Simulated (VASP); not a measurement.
Geometry relaxation of Be3ZnTe4 (part 4 of 4)

Continued. System: Be3ZnTe4 (8 atoms in the cell). Method: Kohn-Sham DFT of a periodic cell, PBE, VASP PAW PBE potentials, recommended, no spin polarisation (VASP 6.6.1); cutoff 520 eV, 4×4×2 k-mesh, Gaussian smearing of 0.05 eV. The structure was built on a prototype by a generator; it need not be a known phase.

Geometry of the input (Å; fractional positions):
```
4.1344  -0.0248  -0.0655
-0.0248  4.0695  -0.0643
-0.1868  -0.1834  11.4759
Be 0.5110  0.5107  0.7411
Be 0.4984  0.4851  0.2520
Be 0.9931  0.9958  0.5023
Zn 0.0116  0.0193  0.0202
Te 0.0049  0.4553  0.8430
Te 0.4833  0.9267  0.1380
Te 0.5067  0.9840  0.6133
Te 0.0435  0.4573  0.3742
```

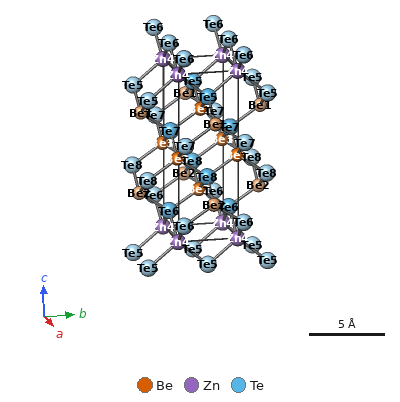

The geometry at step 10, counting from 0 (ball-and-stick view of the cell of the calculation, seen slightly off an axis; neighbours outside the cell are drawn fainter; atoms are numbered from 1 in the order of the input).

## Parts of OUTCAR, continued
```
 k-point     1 :       0.0000    0.0000    0.0000
  band No.  band energies     occupation
      1      -7.7021      2.00000
      2      -7.1079      2.00000
      3      -6.9385      2.00000
      4      -6.0708      2.00000
      5      -2.4878      2.00000
      6      -2.4867      2.00000
      7      -2.4477      2.00000
      8      -2.3987      2.00000
      9      -2.3177      2.00000
     10      -0.6686      2.00000
     11       1.2845      2.00000
     12       1.5831      2.00000
     13       1.7270      2.00000
     14       1.7319      2.00000
     15       2.5340      2.00000
     16       2.5387      2.00000
     17       3.0024      2.00000
     18       3.0046      2.00000
     19       4.2682      2.00000
     20       4.3637      2.00000
     21       4.3648      2.00000
     22       6.3057      0.00000
     23       6.7156      0.00000
     24       6.8196      0.00000
     25       7.1370      0.00000
     26       7.1990      0.00000

 k-point     2 :       0.2500    0.0000   -0.0000
  band No.  band energies     occupation
      1      -7.3623      2.00000
      2      -6.8708      2.00000
      3      -6.7313      2.00000
      4      -6.1105      2.00000
      5      -2.4909      2.00000
      6      -2.4803      2.00000
      7      -2.3938      2.00000
      8      -2.3553      2.00000
      9      -2.3370      2.00000
     10      -0.4306      2.00000
     11       0.0148      2.00000
     12       0.1986      2.00000
     13       0.8161      2.00000
     14       2.0896      2.00000
     15       2.1063      2.00000
     16       2.7605      2.00000
     17       2.8506      2.00000
     18       2.9570      2.00000
     19       3.1883      2.00000
     20       3.2835      2.00000
     21       4.1435      2.00000
     22       6.9417      0.00000
     23       7.5081      0.00000
     24       7.5729      0.00000
     25       7.8130      0.00000
     26       8.5360      0.00000

 k-point     3 :       0.5000    0.0000   -0.0000
  band No.  band energies     occupation
      1      -6.6100      2.00000
      2      -6.5835      2.00000
      3      -6.5331      2.00000
      4      -6.5311      2.00000
      5      -2.4732      2.00000
      6      -2.4611      2.00000
      7      -2.3560      2.00000
      8      -2.3478      2.00000
      9      -2.2945      2.00000
     10      -1.0533      2.00000
     11      -0.8965      2.00000
     12       0.0947      2.00000
     13       0.1646      2.00000
     14       1.2596      2.00000
     15       1.5340      2.00000
     16       2.9608      2.00000
     17       2.9780      2.00000
     18       3.0325      2.00000
     19       3.2966      2.00000
     20       3.3316      2.00000
     21       3.8173      2.00000
     22       6.6486      0.00000
     23       7.0811      0.00000
     24       7.7621      0.00000
     25       7.9199      0.00000
     26       8.7728      0.00000

 k-point     4 :       0.0000    0.2500    0.0000
  band No.  band energies     occupation
      1      -7.3619      2.00000
      2      -6.8705      2.00000
      3      -6.7310      2.00000
      4      -6.1101      2.00000
      5      -2.4913      2.00000
      6      -2.4794      2.00000
      7      -2.3935      2.00000
      8      -2.3553      2.00000
      9      -2.3372      2.00000
     10      -0.4339      2.00000
     11       0.0210      2.00000
     12       0.1980      2.00000
     13       0.8170      2.00000
     14       2.0880      2.00000
     15       2.1019      2.00000
     16       2.7557      2.00000
     17       2.8510      2.00000
     18       2.9515      2.00000
     19       3.1897      2.00000
     20       3.2861      2.00000
     21       4.1465      2.00000
     22       6.9385      0.00000
     23       7.5058      0.00000
     24       7.5704      0.00000
     25       7.8113      0.00000
     26       8.5340      0.00000

 k-point     5 :       0.2500    0.2500    0.0000
  band No.  band energies     occupation
      1      -7.0459      2.00000
      2      -6.6457      2.00000
      3      -6.5314      2.00000
      4      -6.0765      2.00000
      5      -2.4818      2.00000
      6      -2.4559      2.00000
      7      -2.3729      2.00000
      8      -2.3424      2.00000
      9      -2.3282      2.00000
     10      -0.3308      2.00000
     11       0.0148      2.00000
     12       0.2114      2.00000
     13       0.8658      2.00000
     14       1.1861      2.00000
     15       1.4053      2.00000
     16       1.4779      2.00000
     17       1.5318      2.00000
     18       2.8082      2.00000
     19       2.8274      2.00000
     20       3.1800      2.00000
     21       3.3613      2.00000
     22       7.0012      0.00000
     23       7.4644      0.00000
     24       8.0994      0.00000
     25       8.6019      0.00000
     26       9.3076      0.00000

 [... the levels of 14 k-points are left out ...]

 k-point    20 :       0.5000    0.5000    0.5000
  band No.  band energies     occupation
      1      -6.1531      2.00000
      2      -6.1382      2.00000
      3      -6.0985      2.00000
      4      -6.0932      2.00000
      5      -2.4497      2.00000
      6      -2.3897      2.00000
      7      -2.3804      2.00000
      8      -2.2688      2.00000
      9      -2.2680      2.00000
     10      -0.5535      2.00000
     11      -0.5164      2.00000
     12      -0.4971      2.00000
     13      -0.3294      2.00000
     14       1.2638      2.00000
     15       1.3710      2.00000
     16       1.5055      2.00000
     17       1.5099      2.00000
     18       1.5704      2.00000
     19       1.5904      2.00000
     20       1.7300      2.00000
     21       1.7370      2.00000
     22       7.0442      0.00000
     23       7.3654      0.00000
     24       7.3696      0.00000
     25       7.5002      0.00000
     26       7.5075      0.00000

------------------------ aborting loop because EDIFF is reached ----------------------------------------

  FORCE on cell =-STRESS in cart. coord.  units (eV):
  Direction    XX          YY          ZZ          XY          YZ          ZX
  --------------------------------------------------------------------------------------
  -------------------------------------------------------------------------------------
  Total        0.0011879      0.0547152      0.0277173     -0.0084266     -0.0012417      0.0579099
  in kB        0.0097480      0.4490093      0.2274565     -0.0691509     -0.0101894      0.4752262
  external PRESSURE =       0.2287379 kB  Pullay stress =       0.0000000 kB

 VOLUME and BASIS-vectors are now :
 -----------------------------------------------------------------------------
  energy-cutoff  :      520.00
  volume of cell :      195.24
      direct lattice vectors                 reciprocal lattice vectors
     4.105984814  0.000956979 -0.000989051     0.243546966  0.000072531  0.000216739
    -0.001221069  4.105089743 -0.001646164    -0.000056760  0.243600043  0.000066265
    -0.010307139 -0.003153259 11.583057088     0.000020788  0.000034626  0.086333022

 POSITION                                       TOTAL-FORCE (eV/Angst)
 -----------------------------------------------------------------------------------
      2.07244      1.97224      8.54186         0.004246     -0.013925     -0.005526
      2.07022      1.95709      2.99336         0.003850      0.004742     -0.001396
      0.02795      4.00847      5.76987         0.000907      0.016772      0.001118
      0.01195      4.03368     11.55350        -0.012047     -0.016047      0.017520
      0.01853      1.97805      9.90512         0.011371     -0.012219      0.013662
      2.07168      4.01157      1.62225        -0.007178      0.008928      0.007166
      2.08256      4.01992      7.15464         0.000065      0.006834     -0.003556
      0.01943      1.95683      4.38601        -0.001214      0.004915     -0.028988
 -----------------------------------------------------------------------------------
    total drift:                                0.024746      0.001148      0.000628

  FREE ENERGIE OF THE ION-ELECTRON SYSTEM (eV)
  ---------------------------------------------------
  free  energy   TOTEN  =       -27.8278148672 eV

  energy  without entropy=      -27.8278148672  energy(sigma->0) =      -27.82781487

 reached required accuracy - stopping structural energy minimisation
```

## CONTCAR
```
Be3ZnTe4
   1.00000000000000
     4.1059848139883517    0.0009569793145108   -0.0009890514862828
    -0.0012210694841520    4.1050897427005903   -0.0016461637886532
    -0.0103071388345243   -0.0031532593836684   11.5830570877209098
  Be              Zn              Te
     3     1     4
Direct
     0.5067313960838388    0.4808868495278388    0.7375558428823895
     0.5049870833903577    0.4768276967547225    0.2585365046034511
     0.0083490513760010    0.9768449695591860    0.4982694286113662
     0.0057063555982824    0.9833704817216263    0.9975883190204992
     0.0068036693273581    0.4825095262109498    0.8552082009957498
     0.5051932224475288    0.9772075266863781    0.1402356583965001
     0.5090431000168981    0.9796074165297153    0.6178640583254413
     0.0058242517597330    0.4769732230095818    0.3787257471646038

  0.00000000E+00  0.00000000E+00  0.00000000E+00
  0.00000000E+00  0.00000000E+00  0.00000000E+00
  0.00000000E+00  0.00000000E+00  0.00000000E+00
  0.00000000E+00  0.00000000E+00  0.00000000E+00
  0.00000000E+00  0.00000000E+00  0.00000000E+00
  0.00000000E+00  0.00000000E+00  0.00000000E+00
  0.00000000E+00  0.00000000E+00  0.00000000E+00
  0.00000000E+00  0.00000000E+00  0.00000000E+00
```

## Trajectory as extended XYZ (Å, eV, eV/Å), 11 of the 20 frames kept, from step=0 to step=19
```
8
Lattice="4.1344 -0.0248 -0.0655 -0.0248 4.0695 -0.0643 -0.1868 -0.1834 11.4759" Properties=species:S:1:pos:R:3:forces:R:3 step=0 energy=-26.82772
Be    1.9617    1.9298    8.4383   -0.3269  -0.4122  -0.5296
Be    2.0017    1.9155    2.8276    0.6233  -1.4259   0.9015
Be    3.9872    3.9357    5.6349    0.3872  -0.5492  -0.4881
Zn    0.0439    0.0747    0.2294   -1.4591  -0.1359  -2.1439
Te   -0.1485    1.6980    9.6445    0.4429   0.4325   1.5104
Te    1.9495    3.7339    1.4919    1.6213   1.2477   0.3960
Te    1.9560    3.8793    6.9421   -0.1452   0.2249   0.2761
Te    0.0988    1.7914    4.2620   -1.1435   0.6181   0.0776
8
Lattice="4.2445 -0.0286 0.0274 -0.0310 4.0987 -0.0938 0.0690 -0.2629 11.6659" Properties=species:S:1:pos:R:3:forces:R:3 step=2 energy=-27.50096
Be    2.1830    1.8582    8.5779    0.1555  -0.3007  -0.0448
Be    2.1589    1.8180    2.9657    0.3462  -0.2276   0.1967
Be    4.2430    3.8867    5.7632    0.2525  -0.2171  -0.2282
Zn    4.1993    0.0373    0.1240    0.4728  -0.5486  -0.6551
Te    0.0948    1.6707    9.8875   -0.2059   0.6752   0.4370
Te    2.1360    3.8261    1.5622   -0.4191   0.3609   0.0084
Te    2.1537    3.8713    7.0940   -0.0568   0.0344   0.0751
Te    0.1237    1.8135    4.3270   -0.5452   0.2235   0.2109
8
Lattice="4.1337 -0.0065 -0.0005 -0.0087 4.0482 -0.0568 -0.0093 -0.1581 11.5090" Properties=species:S:1:pos:R:3:forces:R:3 step=4 energy=-27.74057
Be    2.0867    1.8896    8.4531    0.0323  -0.1031   0.1360
Be    2.1311    1.7889    2.9601   -0.1256   0.2848  -0.0059
Be    0.0085    3.8904    5.6665   -0.0375   0.0260   0.0088
Zn    4.1009    0.0122    0.0038    0.2654  -0.4263   0.0548
Te    0.0287    1.7993    9.8337   -0.0770   0.4696  -0.2520
Te    2.0859    3.8560    1.5693   -0.2422  -0.1218  -0.1048
Te    2.0644    3.9040    7.0311    0.0958  -0.0821   0.0321
Te    0.0380    1.8589    4.3036    0.0888  -0.0470   0.1309
8
Lattice="4.0979 0.0052 -0.0124 0.0031 4.1117 -0.0156 -0.0425 -0.0426 11.5874" Properties=species:S:1:pos:R:3:forces:R:3 step=6 energy=-27.80213
Be    2.0536    1.9978    8.5314   -0.0367  -0.0622  -0.0173
Be    2.1098    1.8630    3.0001   -0.2320   0.1341  -0.1839
Be    0.0071    4.0055    5.7400   -0.0669   0.0025   0.0238
Zn    4.0465    4.0528   11.5461    0.0504  -0.0911  -0.0152
Te   -0.0015    1.9757    9.9181    0.0118   0.0156  -0.0909
Te    2.0570    3.9427    1.6085    0.0224   0.0700   0.0772
Te    2.0424    4.0398    7.1188    0.0866  -0.0488   0.0867
Te    0.0219    1.9363    4.3657    0.1645  -0.0201   0.1196
8
Lattice="4.1099 0.0045 0.0061 0.0023 4.1099 -0.0040 0.0098 -0.0097 11.6050" Properties=species:S:1:pos:R:3:forces:R:3 step=8 energy=-27.81330
Be    2.0953    2.0144    8.5587    0.0222  -0.0595  -0.0055
Be    2.1108    1.8818    3.0056   -0.0243   0.0967  -0.0092
Be    0.0274    4.0198    5.7615    0.0449  -0.0255   0.0787
Zn    4.1158    4.0721   11.5908    0.0788  -0.0406  -0.0036
Te    0.0432    2.0086    9.9315   -0.0456  -0.0382  -0.0450
Te    2.0698    3.9512    1.6371   -0.0241   0.0899  -0.0107
Te    2.0873    4.0537    7.1579   -0.0073  -0.0315   0.0203
Te    0.0536    1.9466    4.3889   -0.0446   0.0087  -0.0249
8
Lattice="4.1033 0.0013 0.0003 -0.0009 4.1023 -0.0041 -0.0067 -0.0101 11.5812" Properties=species:S:1:pos:R:3:forces:R:3 step=10 energy=-27.81880
Be    2.0800    1.9988    8.5372   -0.0256  -0.0405  -0.0048
Be    2.0912    1.8934    2.9895    0.0072   0.0717   0.0504
Be    0.0196    4.0089    5.7599    0.0271  -0.0196   0.0180
Zn   -0.0014    4.0501   11.5591   -0.0053  -0.0059  -0.0188
Te    0.0220    2.0021    9.9024    0.0185  -0.0658   0.0233
Te    2.0582    3.9557    1.6317    0.0584   0.0784  -0.0596
Te    2.0728    4.0386    7.1456    0.0072  -0.0282   0.0076
Te    0.0453    1.9433    4.3811   -0.0875   0.0098  -0.0160
8
Lattice="4.1021 0.0006 -0.0008 -0.0015 4.1008 -0.0041 -0.0098 -0.0102 11.5766" Properties=species:S:1:pos:R:3:forces:R:3 step=11 energy=-27.81897
Be    2.0770    1.9958    8.5330   -0.0332  -0.0351  -0.0039
Be    2.0874    1.8956    2.9865    0.0155   0.0685   0.0637
Be    0.0181    4.0068    5.7595    0.0254  -0.0169   0.0072
Zn   -0.0028    4.0468   11.5542   -0.0215   0.0028  -0.0220
Te    0.0179    2.0009    9.8968    0.0304  -0.0694   0.0342
Te    2.0559    3.9566    1.6306    0.0688   0.0646  -0.0688
Te    2.0700    4.0358    7.1433    0.0065  -0.0251  -0.0012
Te    0.0437    1.9427    4.3796   -0.0920   0.0108  -0.0091
8
Lattice="4.1127 -0.0034 -0.0030 -0.0056 4.1163 -0.0040 -0.0159 -0.0099 11.6087" Properties=species:S:1:pos:R:3:forces:R:3 step=13 energy=-27.82368
Be    2.0730    1.9823    8.5536   -0.0413  -0.0015   0.0174
Be    2.0774    1.9345    2.9945   -0.0041   0.0216   0.0293
Be    0.0200    4.0149    5.7908   -0.0236   0.0118  -0.0833
Zn    0.0003    4.0497   11.5806   -0.0527   0.0015  -0.0345
Te    0.0081    1.9942    9.9179    0.0565  -0.0587   0.0772
Te    2.0634    3.9984    1.6245    0.0531   0.0421   0.0034
Te    2.0715    4.0374    7.1694    0.0382  -0.0254  -0.0386
Te    0.0241    1.9526    4.3921   -0.0261   0.0087   0.0290
8
Lattice="4.1111 -0.0041 0.0041 -0.0063 4.1091 -0.0014 0.0041 -0.0025 11.5921" Properties=species:S:1:pos:R:3:forces:R:3 step=15 energy=-27.82639
Be    2.0811    1.9715    8.5465    0.0188   0.0064   0.0322
Be    2.0734    1.9561    2.9981    0.0032   0.0074  -0.0030
Be    0.0330    4.0080    5.7878   -0.0140   0.0233  -0.0860
Zn    0.0236    4.0420   11.5601   -0.0030  -0.0211   0.0108
Te    0.0279    1.9829    9.9077   -0.0089  -0.0134   0.0301
Te    2.0737    4.0141    1.6224   -0.0180  -0.0061   0.0319
Te    2.0881    4.0249    7.1668    0.0022  -0.0240  -0.0298
Te    0.0193    1.9543    4.3898    0.0196   0.0275   0.0138
8
Lattice="4.1094 -0.0026 0.0015 -0.0048 4.1070 -0.0016 -0.0033 -0.0029 11.5881" Properties=species:S:1:pos:R:3:forces:R:3 step=17 energy=-27.82715
Be    2.0765    1.9721    8.5436    0.0067  -0.0026   0.0219
Be    2.0720    1.9545    2.9954    0.0004   0.0080   0.0043
Be    0.0297    4.0070    5.7815   -0.0124   0.0227  -0.0557
Zn    0.0170    4.0391   11.5566   -0.0117  -0.0182   0.0164
Te    0.0218    1.9818    9.9056    0.0082  -0.0133   0.0219
Te    2.0721    4.0110    1.6219   -0.0133   0.0027   0.0185
Te    2.0841    4.0227    7.1616    0.0051  -0.0112  -0.0199
Te    0.0188    1.9545    4.3886    0.0170   0.0120  -0.0074
8
Lattice="4.1060 0.0010 -0.0010 -0.0012 4.1051 -0.0016 -0.0103 -0.0032 11.5831" Properties=species:S:1:pos:R:3:forces:R:3 step=19 energy=-27.82781
Be    2.0724    1.9722    8.5419    0.0042  -0.0139  -0.0055
Be    2.0702    1.9571    2.9934    0.0039   0.0047  -0.0014
Be    0.0280    4.0085    5.7699    0.0009   0.0168   0.0011
Zn    0.0119    4.0337   11.5535   -0.0120  -0.0160   0.0175
Te    0.0185    1.9781    9.9051    0.0114  -0.0122   0.0137
Te    2.0717    4.0116    1.6222   -0.0072   0.0089   0.0072
Te    2.0826    4.0199    7.1546    0.0001   0.0068  -0.0036
Te    0.0194    1.9568    4.3860   -0.0012   0.0049  -0.0290
```

## Results in brief

```tsv
quantity	value
outcome	converged
space group (tolerance 0.01 Å)	P1 (1)
electrons treated	42
free energy	−27.8278 eV
Fermi energy	4.634 eV
gap on the k-point mesh	1.93 eV
pressure	0.02 GPa
final volume	195.24 Å³
largest force (length of the vector) at the end	0.029 eV/Å
final cell	a = 4.106 Å, b = 4.105 Å, c = 11.583 Å, α = 90.04°, β = 90.06°, γ = 90.00°
wall time	7.1 min
peak memory	0.25 GiB
```

Hardware used: one MPI rank of Intel Xeon Platinum 8488C (Sapphire Rapids). The host was shared with other jobs.

Refining the calculation:

The output of the VASP run above holds a warning:

```
You have a (more or less) 'small supercell' and for smaller cells
it is recommended to use the reciprocal-space projection scheme!
The real-space optimization is not efficient for small cells and it
is also less accurate ...
Therefore, set LREAL=.FALSE. in the INCAR file.
```

LREAL = Auto evaluates the projectors on a real-space grid. That approximation is meant to save time in large cells, and LREAL = .FALSE. avoids its error.

The run was repeated with this line in the INCAR, and nothing else changed:

```
LREAL = .FALSE.
```

The warning no longer appears.

|  | first run | second run |
| --- | --- | --- |
| energy per atom, σ → 0 (eV) | -3.4785 | -3.4779 |
| relaxed volume per atom (Å³) | 24.40 | 24.45 |
| relaxed length of the first cell vector (Å) | 4.106 | 4.107 |
| relaxed length of the second cell vector (Å) | 4.105 | 4.109 |
| relaxed length of the third cell vector (Å) | 11.583 | 11.591 |
| gap on the k mesh (eV) | 1.93 | 1.93 |

Here the values hardly move, which could only be known by checking.

Both runs used VASP 6.6.1, the later one in a build with local bug fixes. The second took 295 s on one core of an Intel Xeon 6975P-C, on a shared host.

The run was started with:

```sh
cat potpaw_PBE.64/Be/POTCAR potpaw_PBE.64/Zn/POTCAR potpaw_PBE.64/Te/POTCAR > POTCAR
mpirun -np 1 vasp_std > vasp.out
```
